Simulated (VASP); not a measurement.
# GaSb: geometry relaxation (part 2 of 2)

The same run, continued: GaSb (2 atoms in the cell); Kohn-Sham DFT of a periodic cell, PBE, VASP PAW PBE potentials, recommended, no spin polarisation (VASP 6.6.1); cutoff 250 eV, 10×10×10 k-mesh, Gaussian smearing of 0.02 eV. The structure derives from an entry of the Crystallography Open Database.

Geometry of the input (Å; fractional positions):
```
0.0000  3.0590  3.0590
3.0590  0.0000  3.0590
3.0590  3.0590  0.0000
Ga 0.0000  0.0000  0.0000
Sb 0.2500  0.2500  0.2500
```

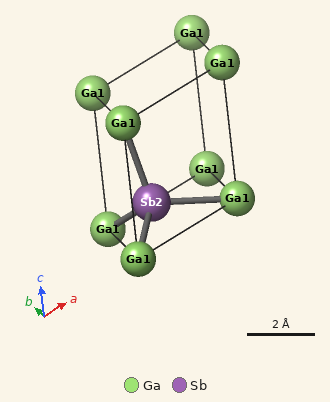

Figure 1. The geometry at step 1, counting from 0 (ball-and-stick view of the cell of the calculation, seen slightly off an axis; atoms are numbered from 1 in the order of the input).

Parts of OUTCAR, continued
```
 number of electron      18.0000016 magnetization

 Free energy of the ion-electron system (eV)
  ---------------------------------------------------
  ext. energy  EPLUGINS =         0.00000000
  ---------------------------------------------------
  free energy    TOTEN  =        -7.33276057 eV

  energy without entropy =       -7.33274206  energy(sigma->0) =       -7.33275131

------------------------ aborting loop because EDIFF is reached ----------------------------------------

  FORCE on cell =-STRESS in cart. coord.  units (eV):
  Direction    XX          YY          ZZ          XY          YZ          ZX
  --------------------------------------------------------------------------------------
  -------------------------------------------------------------------------------------
  Total       -0.0650242     -0.0650242     -0.0650242     -0.0000000      0.0000000     -0.0000000
  in kB       -1.8197734     -1.8197734     -1.8197734     -0.0000000      0.0000000     -0.0000000
  external PRESSURE =      -1.8197734 kB  Pullay stress =       0.0000000 kB

 VOLUME and BASIS-vectors are now :
 -----------------------------------------------------------------------------
  energy-cutoff  :      250.00
  volume of cell :       57.25
      direct lattice vectors                 reciprocal lattice vectors
     0.000000000  3.059000000  3.059000000    -0.163452109  0.163452109  0.163452109
     3.059000000  0.000000000  3.059000000     0.163452109 -0.163452109  0.163452109
     3.059000000  3.059000000  0.000000000     0.163452109  0.163452109 -0.163452109

 POSITION                                       TOTAL-FORCE (eV/Angst)
 -----------------------------------------------------------------------------------
      0.00000      0.00000      0.00000         0.000000      0.000000      0.000000
      1.52950      1.52950      1.52950        -0.000000     -0.000000     -0.000000
 -----------------------------------------------------------------------------------
    total drift:                                0.000004      0.000004      0.000004

  FREE ENERGIE OF THE ION-ELECTRON SYSTEM (eV)
  ---------------------------------------------------
  free  energy   TOTEN  =        -7.3327605669 eV

  energy  without entropy=       -7.3327420599  energy(sigma->0) =       -7.33275131

--------------------------------------- Ionic step        2  -------------------------------------------

 number of electron      18.0000026 magnetization

------------------------ aborting loop because EDIFF is reached ----------------------------------------

  FORCE on cell =-STRESS in cart. coord.  units (eV):
  Direction    XX          YY          ZZ          XY          YZ          ZX
  --------------------------------------------------------------------------------------
  -------------------------------------------------------------------------------------
  Total        0.0563151      0.0563151      0.0563151      0.0000000      0.0000000      0.0000000
  in kB        1.5834795      1.5834795      1.5834795      0.0000000      0.0000000      0.0000000
  external PRESSURE =       1.5834795 kB  Pullay stress =       0.0000000 kB

 VOLUME and BASIS-vectors are now :
 -----------------------------------------------------------------------------
  energy-cutoff  :      250.00
  volume of cell :       56.98
      direct lattice vectors                 reciprocal lattice vectors
     0.000000000  3.054202049  3.054202049    -0.163708881  0.163708881  0.163708881
     3.054202049  0.000000000  3.054202049     0.163708881 -0.163708881  0.163708881
     3.054202049  3.054202049  0.000000000     0.163708881  0.163708881 -0.163708881

 POSITION                                       TOTAL-FORCE (eV/Angst)
 -----------------------------------------------------------------------------------
      3.05420      3.05420      0.00000         0.000000      0.000000      0.000000
      1.52710      1.52710      1.52710        -0.000000     -0.000000     -0.000000
 -----------------------------------------------------------------------------------
    total drift:                                0.000004      0.000004      0.000004

  FREE ENERGIE OF THE ION-ELECTRON SYSTEM (eV)
  ---------------------------------------------------
  free  energy   TOTEN  =        -7.3327772758 eV

  energy  without entropy=       -7.3327750172  energy(sigma->0) =       -7.33277615

--------------------------------------- Ionic step        3  -------------------------------------------

 number of electron      18.0000021 magnetization

 Free energy of the ion-electron system (eV)
  ---------------------------------------------------
  ext. energy  EPLUGINS =         0.00000000
  ---------------------------------------------------
  free energy    TOTEN  =        -7.33284232 eV

  energy without entropy =       -7.33283497  energy(sigma->0) =       -7.33283864

 E-fermi :   4.9227     XC(G=0):  -9.0996

 val. band max:        4.8935635324   @ k =   0.0000   0.0000   0.0000
 cond. band min:       4.9448554374   @ k =   0.0000   0.0000   0.0000
 fundamental gap:      0.0512919049
 Fermi energy:         4.9227208506

 k-point     1 :       0.0000    0.0000    0.0000
  band No.  band energies     occupation
      1     -10.2115      2.00000
      2     -10.2115      2.00000
      3     -10.2115      2.00000
      4     -10.1599      2.00000
      5     -10.1599      2.00000
      6      -6.5990      2.00000
      7       4.8936      1.96084
      8       4.8936      1.96084
      9       4.8936      1.96077
     10       4.9449      0.11755
     11       7.6710      0.00000
     12       7.6710      0.00000
     13       7.6710      0.00000

 k-point     2 :       0.1000    0.0000    0.0000
  band No.  band energies     occupation
      1     -10.2136      2.00000
      2     -10.2101      2.00000
      3     -10.2101      2.00000
      4     -10.1596      2.00000
      5     -10.1596      2.00000
      6      -6.4960      2.00000
      7       3.3095      2.00000
      8       4.7211      2.00000
      9       4.7211      2.00000
     10       5.8782      0.00000
     11       7.9072      0.00000
     12       7.9072      0.00000
     13       8.0682      0.00000

 k-point     3 :       0.2000    0.0000    0.0000
  band No.  band energies     occupation
      1     -10.2171      2.00000
      2     -10.2055      2.00000
      3     -10.2055      2.00000
      4     -10.1580      2.00000
      5     -10.1580      2.00000
      6      -6.1961      2.00000
      7       1.6436      2.00000
      8       4.3666      2.00000
      9       4.3666      2.00000
     10       5.8416      0.00000
     11       8.3614      0.00000
     12       8.3615      0.00000
     13       9.3348      0.00000

 k-point     4 :       0.3000    0.0000    0.0000
  band No.  band energies     occupation
      1     -10.2249      2.00000
      2     -10.1998      2.00000
      3     -10.1998      2.00000
      4     -10.1551      2.00000
      5     -10.1551      2.00000
      6      -5.7366      2.00000
      7       0.1441      2.00000
      8       4.0336      2.00000
      9       4.0336      2.00000
     10       5.5706      0.00000
     11       8.6339      0.00000
     12       8.6339      0.00000
     13      10.8927      0.00000

 k-point     5 :       0.4000    0.0000    0.0000
  band No.  band energies     occupation
      1     -10.2319      2.00000
      2     -10.1976      2.00000
      3     -10.1976      2.00000
      4     -10.1564      2.00000
      5     -10.1564      2.00000
      6      -5.2290      2.00000
      7      -1.0068      2.00000
      8       3.8125      2.00000
      9       3.8126      2.00000
     10       5.3707      0.00000
     11       8.6627      0.00000
     12       8.6627      0.00000
     13      11.4587      0.00000

 [... the levels of 18 k-points are left out ...]

 k-point    24 :       0.4000    0.3000    0.0000
  band No.  band energies     occupation
      1     -10.2435      2.00000
      2     -10.1878      2.00000
      3     -10.1858      2.00000
      4     -10.1679      2.00000
      5     -10.1519      2.00000
      6      -4.9865      2.00000
      7      -0.6995      2.00000
      8       2.3921      2.00000
      9       2.7057      2.00000
     10       6.1311      0.00000
     11       7.1896      0.00000
     12      11.0938      0.00000
     13      11.6018      0.00000

 [... further k-points ...]

------------------------ aborting loop because EDIFF is reached ----------------------------------------

  FORCE on cell =-STRESS in cart. coord.  units (eV):
  Direction    XX          YY          ZZ          XY          YZ          ZX
  --------------------------------------------------------------------------------------
  -------------------------------------------------------------------------------------
  Total       -0.0005571     -0.0005571     -0.0005571      0.0000000      0.0000000     -0.0000000
  in kB       -0.0156305     -0.0156305     -0.0156305      0.0000000      0.0000000     -0.0000000
  external PRESSURE =      -0.0156305 kB  Pullay stress =       0.0000000 kB

 VOLUME and BASIS-vectors are now :
 -----------------------------------------------------------------------------
  energy-cutoff  :      250.00
  volume of cell :       57.11
      direct lattice vectors                 reciprocal lattice vectors
     0.000000000  3.056476370  3.056476370    -0.163587065  0.163587065  0.163587065
     3.056476370  0.000000000  3.056476370     0.163587065 -0.163587065  0.163587065
     3.056476370  3.056476370  0.000000000     0.163587065  0.163587065 -0.163587065

 POSITION                                       TOTAL-FORCE (eV/Angst)
 -----------------------------------------------------------------------------------
      0.00000      0.00000      0.00000         0.000000      0.000000     -0.000000
      1.52824      1.52824      1.52824        -0.000000     -0.000000      0.000000
 -----------------------------------------------------------------------------------
    total drift:                                0.000004      0.000004      0.000004

  FREE ENERGIE OF THE ION-ELECTRON SYSTEM (eV)
  ---------------------------------------------------
  free  energy   TOTEN  =        -7.3328423181 eV

  energy  without entropy=       -7.3328349659  energy(sigma->0) =       -7.33283864

 reached required accuracy - stopping structural energy minimisation
```

CONTCAR
```
GaSb
   1.00000000000000
     0.0000000000000000    3.0564763699267754    3.0564763699267754
     3.0564763699267754    0.0000000000000000    3.0564763699267754
     3.0564763699267754    3.0564763699267754    0.0000000000000000
  Ga              Sb
     1     1
Direct
     0.0000000000000000    0.0000000000000000    0.0000000000000000
     0.2500000000000000    0.2500000000000000    0.2500000000000000

  0.00000000E+00  0.00000000E+00  0.00000000E+00
  0.00000000E+00  0.00000000E+00  0.00000000E+00
```

Trajectory as extended XYZ (Å, eV, eV/Å), 3 frames, from step=0 to step=2
```
2
Lattice="0.0000 3.0590 3.0590 3.0590 0.0000 3.0590 3.0590 3.0590 0.0000" Properties=species:S:1:pos:R:3:forces:R:3 step=0 energy=-7.33276
Ga    0.0000    0.0000    0.0000    0.0000   0.0000   0.0000
Sb    1.5295    1.5295    1.5295    0.0000   0.0000   0.0000
2
Lattice="0.0000 3.0542 3.0542 3.0542 0.0000 3.0542 3.0542 3.0542 0.0000" Properties=species:S:1:pos:R:3:forces:R:3 step=1 energy=-7.33278
Ga    3.0542    3.0542    0.0000    0.0000   0.0000   0.0000
Sb    1.5271    1.5271    1.5271    0.0000   0.0000   0.0000
2
Lattice="0.0000 3.0565 3.0565 3.0565 0.0000 3.0565 3.0565 3.0565 0.0000" Properties=species:S:1:pos:R:3:forces:R:3 step=2 energy=-7.33284
Ga    0.0000    0.0000    0.0000    0.0000   0.0000   0.0000
Sb    1.5282    1.5282    1.5282    0.0000   0.0000   0.0000
```

Results in brief

```tsv
quantity	value
outcome	converged
space group (tolerance 0.01 Å)	F-43m (216)
electrons treated	18
free energy	−7.3328 eV
gap on the k-point mesh	0.05 eV
pressure	0.00 GPa
final volume	57.11 Å³
largest force (length of the vector) at the end	under 0.001 eV/Å
final cell	a = 4.323 Å, b = 4.323 Å, c = 4.323 Å, α = 60.00°, β = 60.00°, γ = 60.00°
hardware	1 thread of Intel Xeon @ 2.50GHz (Skylake/Cascade Lake), 96 GiB of memory available, shared host
wall time	29 s
peak memory	0.14 GiB
```

Checking the settings:

A setting needs another look in the VASP run above. ENCUT = 250 eV lies below the default cutoff (ENMAX) of the Ga_d potential. An incomplete basis shows most in the stress, where it acts as a false pressure (Pulay stress), and so also in a relaxed cell. The usual choice for stresses is about 1.3 times the largest ENMAX.

So the calculation was run again with this line in the INCAR, all else as before:

```
ENCUT = 380
```

|  | first run | second run |
| --- | --- | --- |
| relaxed volume per atom (Å³) | 28.55 | 29.93 |
| relaxed length of the first cell vector (Å) | 4.323 | 4.391 |

With the change the relaxed volume per atom grows by 1.38 Å³ (4.8 %). As far as this setting goes, the second run's values are the better ones. The other settings and the input cell are as before, and weren't tested.

Both runs used VASP 6.6.1, the later one in a build with local bug fixes that don't change this comparison. The second took 101 s on one core of an Intel Xeon Platinum 8375C, on a shared host.

Command line:

```sh
cat potpaw_PBE.64/Ga_d/POTCAR potpaw_PBE.64/Sb/POTCAR > POTCAR
mpirun -np 1 vasp_std > vasp.out
```
